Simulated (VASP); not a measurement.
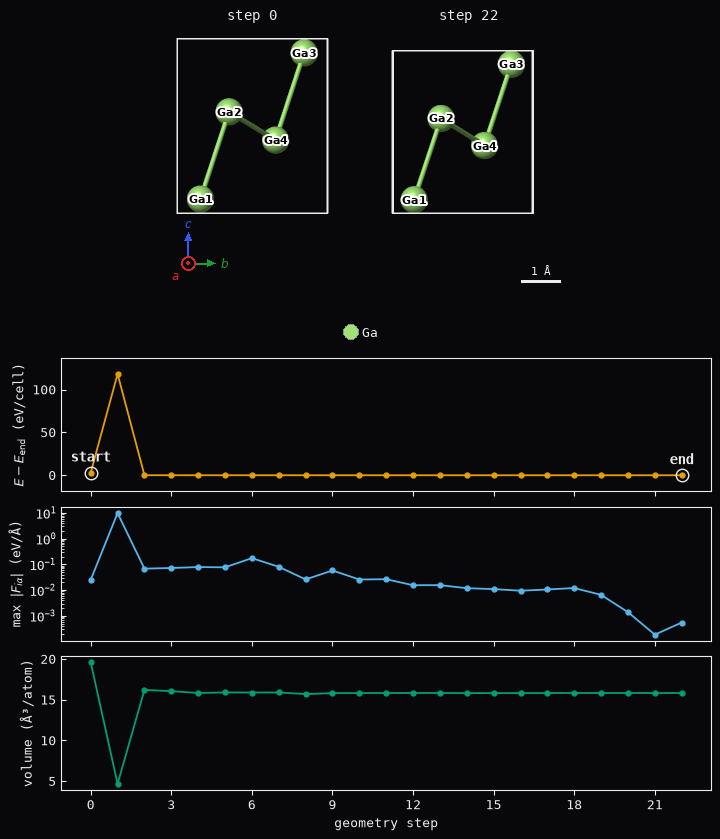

First and last geometry of a relaxation of a crystal of Ga (set up in Cmce), with the history of the run. Style: ball-and-stick. Shown: the cell of the calculation, along the a axis.

The run lets cell and atoms move.

Method: VASP, Kohn-Sham DFT of a periodic cell, PBE, VASP PAW PBE potentials, recommended.

Input file:
```
ALGO = Normal
EDIFF = 1E-7
EDIFFG = -0.002
ENCUT = 200
GGA = PE
IBRION = 2
ISIF = 3
ISMEAR = 0
LASPH = True
LCHARG = False
LREAL = False
LWAVE = False
NELM = 60
NSW = 80
PREC = Accurate
SIGMA = 0.1
```

Launched with:
```bash
cat potpaw_PBE.64/Ga_d/POTCAR > POTCAR
mpirun -np 1 vasp_std > vasp.out
```

### What do the curves and the structures tell?

It converged. The largest moves relative to the cell, 0.010 Å, are those of Ga1, Ga2, Ga3 and Ga4. Ga1 goes roughly along [1 −1 3]. The volume changes by −19.2 %, with a = b 4.448 → 4.154 Å (−6.6 %), c 4.524 → 4.212 Å (−6.9 %), γ 118.9° → 119.4°. Among the contacts that change: Ga1–Ga4 2.730 → 2.523 Å, Ga1–Ga3 2.788 → 2.601 Å, Ga1–Ga2 2.691 → 2.513 Å, Ga1–Ga3 (another image) 2.484 → 2.324 Å. The space group stays Cmce (No. 64). Over 22 geometry steps the energy falls by 3.038 eV per cell of the calculation. Largest force component: 0.025 eV/Å at the start, 0.00055 eV/Å at the end. The pressure goes from −64.42 to 0.00 GPa. At step 1 the optimiser overshot: the energy rose above the start, and the next steps came back. The volume changes by over a tenth within one run on a fixed set of plane waves, so the end point should be relaxed again from the new cell. It ran on 1 thread of AMD EPYC 7R13 Processor (Zen 3) (shared host).

Run time: the PBE cell relaxation behind this (4 atoms in its input) took 30 min on one MPI rank of AMD EPYC 7R13 (Zen 3). The machine was shared with other jobs.

Follow-up:

There is a fault in the input of the VASP run above. ENCUT = 200 eV lies below the default cutoff (ENMAX) of the Ga_d potential. An incomplete basis shows most in the stress, where it acts as a false pressure (Pulay stress), and so also in a relaxed cell. The usual choice for stresses is about 1.3 times the largest ENMAX.

The run was repeated with this line in the INCAR, and nothing else changed:

```
ENCUT = 380
```

|  | first run | second run |
| --- | --- | --- |
| relaxed volume per atom (Å³) | 15.83 | 20.18 |
| relaxed length of the first cell vector (Å) | 4.154 | 4.488 |
| relaxed length of the third cell vector (Å) | 4.212 | 4.578 |

With the change the relaxed volume per atom grows by 4.35 Å³ (27 %). As far as this setting goes, the second run's values are the better ones. The other settings and the input cell are as before, and weren't tested.

Both runs used VASP 6.6.1, the later one in a build with local bug fixes that don't change this comparison. The second took 32 min on one core of an Intel Xeon Platinum 8375C, on a shared host.
